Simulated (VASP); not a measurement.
## Geometry relaxation, with input and output: Mo (part 3 of 3)

Continued. System: Mo (Im-3m, 1 atom in the cell). Method: Kohn-Sham DFT of a periodic cell, PBE, VASP PAW PBE potentials, recommended, no spin polarisation (VASP 6.6.1); cutoff 200 eV, 18×18×18 k-mesh, Gaussian smearing of 0.1 eV. The structure derives from an entry of the Crystallography Open Database.

Geometry of the input (Å; fractional positions):
```
-1.5734  1.5734  1.5734
1.5734  -1.5734  1.5734
1.5734  1.5734  -1.5734
Mo 0.0000  0.0000  0.0000
```

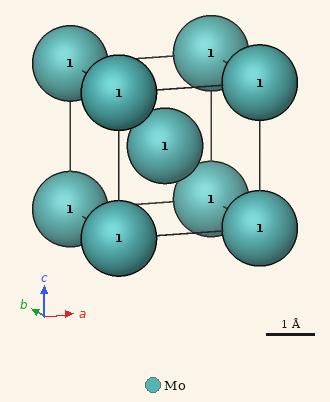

**Figure 1.** The structure as given in the input (spheres-only view of the cell 2 times as large as that of the calculation, set on its symmetry axes, seen slightly off an axis; atoms are numbered from 1 in the order of the input).

Summary:

```json
{"quantity": "outcome", "value": "converged"}
{"quantity": "space group (tolerance 0.01 Å)", "value": "Im-3m (229)"}
{"quantity": "electrons treated", "value": "14"}
{"quantity": "free energy", "value": "−11.0783 eV"}
{"quantity": "Fermi energy", "value": "14.591 eV"}
{"quantity": "gap on the k-point mesh", "value": "none (metallic)"}
{"quantity": "pressure", "value": "0.01 GPa"}
{"quantity": "final volume", "value": "13.92 Å³"}
{"quantity": "largest force (length of the vector) at the end", "value": "under 0.001 eV/Å"}
{"quantity": "final cell", "value": "a = 2.625 Å, b = 2.625 Å, c = 2.625 Å, α = 109.47°, β = 109.47°, γ = 109.47°"}
{"quantity": "wall time", "value": "37 s"}
{"quantity": "peak memory", "value": "0.09 GiB"}
```

The volume changed by more than 5 % on the plane waves of the start, so the result carries a basis error; a second relaxation from the end is advised.

Hardware: one MPI rank of AMD EPYC 9R45 (Zen 5). The host was shared with other jobs.

Checking the settings:

A setting needs another look in the VASP run above. ENCUT = 200 eV lies below the default cutoff (ENMAX) of the Mo_sv potential. An incomplete basis shows most in the stress, where it acts as a false pressure (Pulay stress), and so also in a relaxed cell. The usual choice for stresses is about 1.3 times the largest ENMAX.

So the calculation was run again with this line in the INCAR, and nothing else changed:

```
ENCUT = 320
```

|  | first run | second run |
| --- | --- | --- |
| relaxed volume per atom (Å³) | 13.92 | 15.76 |
| relaxed length of the first cell vector (Å) | 2.625 | 2.735 |

With the change the relaxed volume per atom grows by 1.84 Å³ (13 %). As far as this setting goes, the second run's values are the better ones. The other settings and the input cell are as before, and weren't tested.

Both runs used VASP 6.6.1, the later one in a build with local bug fixes that don't change this comparison. The second took 31 s on one core of an Intel Xeon 6975P-C, on a shared host.

Command line:

```sh
cat potpaw_PBE.64/Mo_sv/POTCAR > POTCAR
mpirun -np 1 vasp_std > vasp.out
```
